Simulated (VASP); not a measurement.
## Geometry relaxation of Ti (part 3 of 4)

Continued. System: Ti (2 atoms in the cell). Method: Kohn-Sham DFT of a periodic cell, PBE, VASP PAW PBE potentials, recommended, no spin polarisation (VASP 6.6.1); cutoff 250 eV, 18×18×10 k-mesh, Gaussian smearing of 0.1 eV. The structure derives from an entry of the Crystallography Open Database.

Geometry of the input (Å; fractional positions):
```
2.9500  0.0000  0.0000
-1.4750  2.5548  0.0000
0.0000  0.0000  4.6800
Ti 0.3333  0.6667  0.2500
Ti 0.6667  0.3333  0.7500
```

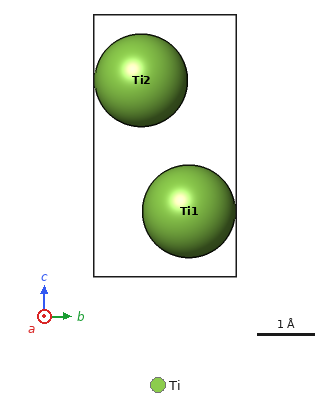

Figure 1. The geometry at step 5, counting from 0 (spheres-only view of the cell of the calculation, along the a axis; atoms are numbered from 1 in the order of the input).

**Parts of OUTCAR, continued**
```
------------------------ aborting loop because EDIFF is reached ----------------------------------------

  FORCE on cell =-STRESS in cart. coord.  units (eV):
  Direction    XX          YY          ZZ          XY          YZ          ZX
  --------------------------------------------------------------------------------------
  -------------------------------------------------------------------------------------
  Total       -1.2919208     -1.2919208     -1.2571057     -0.0000000      0.0000000     -0.0000000
  in kB      -58.6848432    -58.6848432    -57.1033865     -0.0000000      0.0000000     -0.0000000
  external PRESSURE =     -58.1576910 kB  Pullay stress =       0.0000000 kB

 VOLUME and BASIS-vectors are now :
 -----------------------------------------------------------------------------
  energy-cutoff  :      250.00
  volume of cell :       35.27
      direct lattice vectors                 reciprocal lattice vectors
     2.950000000  0.000000000  0.000000000     0.338983051  0.195711956  0.000000000
    -1.475000000  2.554774940  0.000000000     0.000000000  0.391423911  0.000000000
     0.000000000  0.000000000  4.680000000     0.000000000  0.000000000  0.213675214

 POSITION                                       TOTAL-FORCE (eV/Angst)
 -----------------------------------------------------------------------------------
     -0.00000      1.70318      1.17000        -0.000000      0.000000      0.000000
      1.47500      0.85159      3.51000         0.000000      0.000000      0.000000
 -----------------------------------------------------------------------------------
    total drift:                               -0.000009      0.000005     -0.000000

  FREE ENERGIE OF THE ION-ELECTRON SYSTEM (eV)
  ---------------------------------------------------
  free  energy   TOTEN  =       -15.6264499738 eV

  energy  without entropy=      -15.6168852275  energy(sigma->0) =      -15.62166760

--------------------------------------- Ionic step        2  -------------------------------------------

 number of electron      23.9999990 magnetization

------------------------ aborting loop because EDIFF is reached ----------------------------------------

  FORCE on cell =-STRESS in cart. coord.  units (eV):
  Direction    XX          YY          ZZ          XY          YZ          ZX
  --------------------------------------------------------------------------------------
  -------------------------------------------------------------------------------------
  Total        1.7638276      1.7638276      1.7833046      0.0000000     -0.0000000      0.0000000
  in kB       88.0273354     88.0273353     88.9993746      0.0000000     -0.0000000      0.0000000
  external PRESSURE =      88.3513484 kB  Pullay stress =       0.0000000 kB

 VOLUME and BASIS-vectors are now :
 -----------------------------------------------------------------------------
  energy-cutoff  :      250.00
  volume of cell :       32.10
      direct lattice vectors                 reciprocal lattice vectors
     2.858069611  0.000000000 -0.000000000     0.349886509  0.202007070 -0.000000000
    -1.429034806  2.475160888 -0.000000000    -0.000000000  0.404014141 -0.000000000
     0.000000000  0.000000000  4.538088089     0.000000000  0.000000000  0.220357115

 POSITION                                       TOTAL-FORCE (eV/Angst)
 -----------------------------------------------------------------------------------
     -0.00000      1.65011      1.13452         0.000000     -0.000000      0.000000
      1.42903      0.82505      3.40357        -0.000000      0.000000     -0.000000
 -----------------------------------------------------------------------------------
    total drift:                               -0.000009      0.000005     -0.000000

  FREE ENERGIE OF THE ION-ELECTRON SYSTEM (eV)
  ---------------------------------------------------
  free  energy   TOTEN  =       -15.6022188444 eV

  energy  without entropy=      -15.5933862594  energy(sigma->0) =      -15.59780255

--------------------------------------- Ionic step        3  -------------------------------------------

 number of electron      23.9999932 magnetization

------------------------ aborting loop because EDIFF is reached ----------------------------------------

  FORCE on cell =-STRESS in cart. coord.  units (eV):
  Direction    XX          YY          ZZ          XY          YZ          ZX
  --------------------------------------------------------------------------------------
  -------------------------------------------------------------------------------------
  Total       -0.0195202     -0.0195202      0.0028457      0.0000000      0.0000000      0.0000000
  in kB       -0.9214054     -0.9214054      0.1343228      0.0000000      0.0000000      0.0000000
  external PRESSURE =      -0.5694960 kB  Pullay stress =       0.0000000 kB

 VOLUME and BASIS-vectors are now :
 -----------------------------------------------------------------------------
  energy-cutoff  :      250.00
  volume of cell :       33.94
      direct lattice vectors                 reciprocal lattice vectors
     2.912144074  0.000000000 -0.000000000     0.343389604  0.198256080 -0.000000000
    -1.456072037  2.521990747 -0.000000000    -0.000000000  0.396512161 -0.000000000
     0.000000000  0.000000000  4.621562232     0.000000000  0.000000000  0.216377050

 POSITION                                       TOTAL-FORCE (eV/Angst)
 -----------------------------------------------------------------------------------
     -0.00000      1.68133      1.15539         0.000000     -0.000000      0.000000
      1.45607      0.84066      3.46617        -0.000000      0.000000      0.000000
 -----------------------------------------------------------------------------------
    total drift:                               -0.000009      0.000005     -0.000000

  FREE ENERGIE OF THE ION-ELECTRON SYSTEM (eV)
  ---------------------------------------------------
  free  energy   TOTEN  =       -15.6512539039 eV

  energy  without entropy=      -15.6421515387  energy(sigma->0) =      -15.64670272

[... ionic steps 4 to 8 ...]

--------------------------------------- Ionic step        9  -------------------------------------------

 number of electron      23.9999932 magnetization

------------------------ aborting loop because EDIFF is reached ----------------------------------------

  FORCE on cell =-STRESS in cart. coord.  units (eV):
  Direction    XX          YY          ZZ          XY          YZ          ZX
  --------------------------------------------------------------------------------------
  -------------------------------------------------------------------------------------
  Total       -0.0061854     -0.0061854     -0.0128377      0.0000000      0.0000000      0.0000000
  in kB       -0.2920490     -0.2920490     -0.6061449      0.0000000      0.0000000      0.0000000
  external PRESSURE =      -0.3967476 kB  Pullay stress =       0.0000000 kB

 VOLUME and BASIS-vectors are now :
 -----------------------------------------------------------------------------
  energy-cutoff  :      250.00
  volume of cell :       33.93
      direct lattice vectors                 reciprocal lattice vectors
     2.911068965  0.000000000 -0.000000000     0.343516424  0.198329300  0.000000000
    -1.455534482  2.521059674 -0.000000000     0.000000000  0.396658600  0.000000000
    -0.000000000 -0.000000000  4.623650890     0.000000000  0.000000000  0.216279305

 POSITION                                       TOTAL-FORCE (eV/Angst)
 -----------------------------------------------------------------------------------
     -0.00000      1.68071      1.15591         0.000000     -0.000000      0.000000
      1.45553      0.84035      3.46774        -0.000000      0.000000     -0.000000
 -----------------------------------------------------------------------------------
    total drift:                               -0.000009      0.000005     -0.000000

  FREE ENERGIE OF THE ION-ELECTRON SYSTEM (eV)
  ---------------------------------------------------
  free  energy   TOTEN  =       -15.6512558839 eV

  energy  without entropy=      -15.6421550333  energy(sigma->0) =      -15.64670546

--------------------------------------- Ionic step       10  -------------------------------------------

 number of electron      23.9999932 magnetization

------------------------ aborting loop because EDIFF is reached ----------------------------------------

  FORCE on cell =-STRESS in cart. coord.  units (eV):
  Direction    XX          YY          ZZ          XY          YZ          ZX
  --------------------------------------------------------------------------------------
  -------------------------------------------------------------------------------------
  Total       -0.0004436     -0.0004436     -0.0040380      0.0000000      0.0000000      0.0000000
  in kB       -0.0209490     -0.0209490     -0.1907049      0.0000000      0.0000000      0.0000000
  external PRESSURE =      -0.0775343 kB  Pullay stress =       0.0000000 kB

 VOLUME and BASIS-vectors are now :
 -----------------------------------------------------------------------------
  energy-cutoff  :      250.00
  volume of cell :       33.92
      direct lattice vectors                 reciprocal lattice vectors
     2.910917886  0.000000000 -0.000000000     0.343534252  0.198339593  0.000000000
    -1.455458943  2.520928837 -0.000000000     0.000000000  0.396679186  0.000000000
    -0.000000000 -0.000000000  4.622992282     0.000000000  0.000000000  0.216310117

 POSITION                                       TOTAL-FORCE (eV/Angst)
 -----------------------------------------------------------------------------------
     -0.00000      1.68062      1.15575         0.000000     -0.000000      0.000000
      1.45546      0.84031      3.46724        -0.000000      0.000000      0.000000
 -----------------------------------------------------------------------------------
    total drift:                               -0.000009      0.000005     -0.000000

  FREE ENERGIE OF THE ION-ELECTRON SYSTEM (eV)
  ---------------------------------------------------
  free  energy   TOTEN  =       -15.6512564609 eV

  energy  without entropy=      -15.6421581971  energy(sigma->0) =      -15.64670733

--------------------------------------- Ionic step       11  -------------------------------------------

 number of electron      23.9999932 magnetization

 Free energy of the ion-electron system (eV)
  ---------------------------------------------------
  ext. energy  EPLUGINS =         0.00000000
  ---------------------------------------------------
  free energy    TOTEN  =       -15.65125648 eV

  energy without entropy =      -15.64215882  energy(sigma->0) =      -15.64670765

 E-fermi :   8.6195     XC(G=0): -11.6128

 val. band max:        8.6170182154   @ k =   0.0556  -0.0000   0.5000
 cond. band min:       8.6469563936   @ k =   0.1111   0.0556   0.4000
 fundamental gap:      0.0299381782
 Fermi energy:         8.6195182184

 k-point     1 :       0.0000    0.0000    0.0000
  band No.  band energies     occupation
      1     -48.1820      2.00000
      2     -48.0318      2.00000
      3     -24.8241      2.00000
      4     -24.1288      2.00000
      5     -24.1288      2.00000
      6     -24.0613      2.00000
      7     -24.0222      2.00000
      8     -24.0222      2.00000
      9       2.4303      2.00000
     10       5.8836      2.00000
     11       9.3995      0.00000
     12       9.3996      0.00000
     13       9.4156      0.00000
     14       9.4957      0.00000
     15       9.9084      0.00000
     16       9.9084      0.00000

 k-point     2 :       0.0556   -0.0000    0.0000
  band No.  band energies     occupation
      1     -48.1786      2.00000
      2     -48.0303      2.00000
      3     -24.8168      2.00000
      4     -24.1442      2.00000
      5     -24.1340      2.00000
      6     -24.0644      2.00000
      7     -24.0382      2.00000
      8     -24.0242      2.00000
      9       2.5195      2.00000
     10       5.9547      2.00000
     11       9.2004      0.00000
     12       9.2349      0.00000
     13       9.4634      0.00000
     14       9.6578      0.00000
     15       9.8625      0.00000
     16       9.9652      0.00000

 k-point     3 :       0.1111   -0.0000    0.0000
  band No.  band energies     occupation
      1     -48.1684      2.00000
      2     -48.0261      2.00000
      3     -24.7952      2.00000
      4     -24.1887      2.00000
      5     -24.1486      2.00000
      6     -24.0838      2.00000
      7     -24.0736      2.00000
      8     -24.0301      2.00000
      9       2.7844      2.00000
     10       6.1555      2.00000
     11       8.8155      0.00559
     12       8.9100      0.00004
     13       9.6516      0.00000
     14       9.7101      0.00000
     15       9.8906      0.00000
     16      10.1012      0.00000

 k-point     4 :       0.1667    0.0000    0.0000
  band No.  band energies     occupation
      1     -48.1530      2.00000
      2     -48.0198      2.00000
      3     -24.7606      2.00000
      4     -24.2571      2.00000
      5     -24.1703      2.00000
      6     -24.1525      2.00000
      7     -24.0891      2.00000
      8     -24.0398      2.00000
      9       3.2003      2.00000
     10       6.4422      2.00000
     11       8.3334      1.99995
     12       8.5857      1.36730
     13       9.5369      0.00000
     14       9.9138      0.00000
     15       9.9470      0.00000
     16       9.9545      0.00000

 k-point     5 :       0.2222   -0.0000    0.0000
  band No.  band energies     occupation
      1     -48.1332      2.00000
      2     -48.0132      2.00000
      3     -24.7155      2.00000
      4     -24.3416      2.00000
      5     -24.2346      2.00000
      6     -24.1962      2.00000
      7     -24.1107      2.00000
      8     -24.0522      2.00000
      9       3.7472      2.00000
     10       6.7287      2.00000
     11       7.8701      2.00000
     12       8.2888      2.00000
     13       9.3818      0.00000
     14       9.7108      0.00000
     15       9.7790      0.00000
     16      10.3516      0.00000

 [... the levels of 18 k-points are left out ...]

 k-point    24 :       0.3889    0.1111    0.0000
  band No.  band energies     occupation
      1     -48.0508      2.00000
      2     -48.0013      2.00000
      3     -24.6142      2.00000
      4     -24.4941      2.00000
      5     -24.4879      2.00000
      6     -24.3102      2.00000
      7     -24.2468      2.00000
      8     -24.1371      2.00000
      9       6.2501      2.00000
     10       6.6937      2.00000
     11       6.7860      2.00000
     12       7.8477      2.00000
     13       8.9910      0.00000
     14       9.2562      0.00000
     15       9.8038      0.00000
     16      11.8206      0.00000

 [... further k-points ...]

------------------------ aborting loop because EDIFF is reached ----------------------------------------

  FORCE on cell =-STRESS in cart. coord.  units (eV):
  Direction    XX          YY          ZZ          XY          YZ          ZX
  --------------------------------------------------------------------------------------
  -------------------------------------------------------------------------------------
  Total        0.0010231      0.0010231     -0.0017610      0.0000000      0.0000000      0.0000000
  in kB        0.0483233      0.0483233     -0.0831748      0.0000000      0.0000000      0.0000000
  external PRESSURE =       0.0044906 kB  Pullay stress =       0.0000000 kB

 VOLUME and BASIS-vectors are now :
 -----------------------------------------------------------------------------
  energy-cutoff  :      250.00
  volume of cell :       33.92
      direct lattice vectors                 reciprocal lattice vectors
     2.910879292  0.000000000 -0.000000000     0.343538807  0.198342223  0.000000000
    -1.455439646  2.520895413 -0.000000000     0.000000000  0.396684446  0.000000000
    -0.000000000 -0.000000000  4.622824034     0.000000000  0.000000000  0.216317989

 POSITION                                       TOTAL-FORCE (eV/Angst)
 -----------------------------------------------------------------------------------
     -0.00000      1.68060      1.15571        -0.000000      0.000000      0.000000
      1.45544      0.84030      3.46712         0.000000     -0.000000      0.000000
 -----------------------------------------------------------------------------------
    total drift:                               -0.000009      0.000005     -0.000000

  FREE ENERGIE OF THE ION-ELECTRON SYSTEM (eV)
  ---------------------------------------------------
  free  energy   TOTEN  =       -15.6512564812 eV

  energy  without entropy=      -15.6421588159  energy(sigma->0) =      -15.64670765

 reached required accuracy - stopping structural energy minimisation
```

**CONTCAR**
```
Ti
   1.00000000000000
     2.9108792919945827    0.0000000000000000   -0.0000000000000000
    -1.4554396459972914    2.5208954130995740   -0.0000000000000000
    -0.0000000000000000   -0.0000000000000000    4.6228240335533677
  Ti
     2
Direct
     0.3333333300000021    0.6666666699999979    0.2500000000000000
     0.6666666699999979    0.3333333300000021    0.7500000000000000

  0.00000000E+00  0.00000000E+00  0.00000000E+00
  0.00000000E+00  0.00000000E+00  0.00000000E+00
```

**Trajectory as extended XYZ (Å, eV, eV/Å), 11 frames, from step=0 to step=10**
```
2
Lattice="2.9500 0.0000 0.0000 -1.4750 2.5548 0.0000 0.0000 0.0000 4.6800" Properties=species:S:1:pos:R:3:forces:R:3 step=0 energy=-15.62645
Ti    0.0000    1.7032    1.1700    0.0000   0.0000   0.0000
Ti    1.4750    0.8516    3.5100    0.0000   0.0000   0.0000
2
Lattice="2.8581 0.0000 -0.0000 -1.4290 2.4752 -0.0000 0.0000 0.0000 4.5381" Properties=species:S:1:pos:R:3:forces:R:3 step=1 energy=-15.60222
Ti    0.0000    1.6501    1.1345    0.0000   0.0000   0.0000
Ti    1.4290    0.8251    3.4036    0.0000   0.0000   0.0000
2
Lattice="2.9121 0.0000 -0.0000 -1.4561 2.5220 -0.0000 0.0000 0.0000 4.6216" Properties=species:S:1:pos:R:3:forces:R:3 step=2 energy=-15.65125
Ti    0.0000    1.6813    1.1554    0.0000   0.0000   0.0000
Ti    1.4561    0.8407    3.4662    0.0000   0.0000   0.0000
2
Lattice="2.9114 0.0000 -0.0000 -1.4557 2.5213 -0.0000 0.0000 0.0000 4.6204" Properties=species:S:1:pos:R:3:forces:R:3 step=3 energy=-15.65125
Ti    0.0000    1.6809    1.1551    0.0000   0.0000   0.0000
Ti    1.4557    0.8404    3.4653    0.0000   0.0000   0.0000
2
Lattice="2.9109 0.0000 -0.0000 -1.4555 2.5209 -0.0000 -0.0000 -0.0000 4.6219" Properties=species:S:1:pos:R:3:forces:R:3 step=4 energy=-15.65126
Ti    0.0000    1.6806    1.1555    0.0000   0.0000   0.0000
Ti    1.4555    0.8403    3.4664    0.0000   0.0000   0.0000
2
Lattice="2.9109 0.0000 -0.0000 -1.4555 2.5209 -0.0000 -0.0000 -0.0000 4.6219" Properties=species:S:1:pos:R:3:forces:R:3 step=5 energy=-15.65126
Ti    0.0000    1.6806    1.1555    0.0000   0.0000   0.0000
Ti    1.4555    0.8403    3.4665    0.0000   0.0000   0.0000
2
Lattice="2.9109 0.0000 -0.0000 -1.4554 2.5209 -0.0000 -0.0000 -0.0000 4.6221" Properties=species:S:1:pos:R:3:forces:R:3 step=6 energy=-15.65126
Ti    0.0000    1.6806    1.1555    0.0000   0.0000   0.0000
Ti    1.4554    0.8403    3.4666    0.0000   0.0000   0.0000
2
Lattice="2.9108 0.0000 -0.0000 -1.4554 2.5208 -0.0000 -0.0000 -0.0000 4.6224" Properties=species:S:1:pos:R:3:forces:R:3 step=7 energy=-15.65126
Ti    0.0000    1.6805    1.1556    0.0000   0.0000   0.0000
Ti    1.4554    0.8403    3.4668    0.0000   0.0000   0.0000
2
Lattice="2.9111 0.0000 -0.0000 -1.4555 2.5211 -0.0000 -0.0000 -0.0000 4.6237" Properties=species:S:1:pos:R:3:forces:R:3 step=8 energy=-15.65126
Ti    0.0000    1.6807    1.1559    0.0000   0.0000   0.0000
Ti    1.4555    0.8404    3.4677    0.0000   0.0000   0.0000
2
Lattice="2.9109 0.0000 -0.0000 -1.4555 2.5209 -0.0000 -0.0000 -0.0000 4.6230" Properties=species:S:1:pos:R:3:forces:R:3 step=9 energy=-15.65126
Ti    0.0000    1.6806    1.1557    0.0000   0.0000   0.0000
Ti    1.4555    0.8403    3.4672    0.0000   0.0000   0.0000
2
Lattice="2.9109 0.0000 -0.0000 -1.4554 2.5209 -0.0000 -0.0000 -0.0000 4.6228" Properties=species:S:1:pos:R:3:forces:R:3 step=10 energy=-15.65126
Ti    0.0000    1.6806    1.1557    0.0000   0.0000   0.0000
Ti    1.4554    0.8403    3.4671    0.0000   0.0000   0.0000
```

(Continued in part 4 of 4.)

The PBE cell relaxation behind this (2 atoms in its input) took 3.8 min on one MPI rank of Intel Xeon 6975P-C (Granite Rapids). Launch command: `mpirun -np 1 vasp_std > vasp.out`. The host was shared with other jobs.

Follow-up:

There is a fault in the input of the VASP run above. ENCUT = 250 eV lies below the default cutoff (ENMAX) of the Ti_sv potential. An incomplete basis shows most in the stress, where it acts as a false pressure (Pulay stress), and so also in a relaxed cell. The usual choice for stresses is about 1.3 times the largest ENMAX.

The run was repeated with this line in the INCAR, and nothing else changed:

```
ENCUT = 360
```

|  | first run | second run |
| --- | --- | --- |
| relaxed volume per atom (Å³) | 16.96 | 17.21 |
| relaxed length of the first cell vector (Å) | 2.911 | 2.928 |
| relaxed length of the third cell vector (Å) | 4.623 | 4.635 |

With the change the relaxed volume per atom grows by 0.25 Å³ (1.5 %). As far as this setting goes, the second run's values are the better ones. The other settings and the input cell are as before, and weren't tested.

Both runs used VASP 6.6.1, the later one in a build with local bug fixes that don't change this comparison. The second took 289 s on one core of an Intel Xeon 6975P-C, on a shared host.
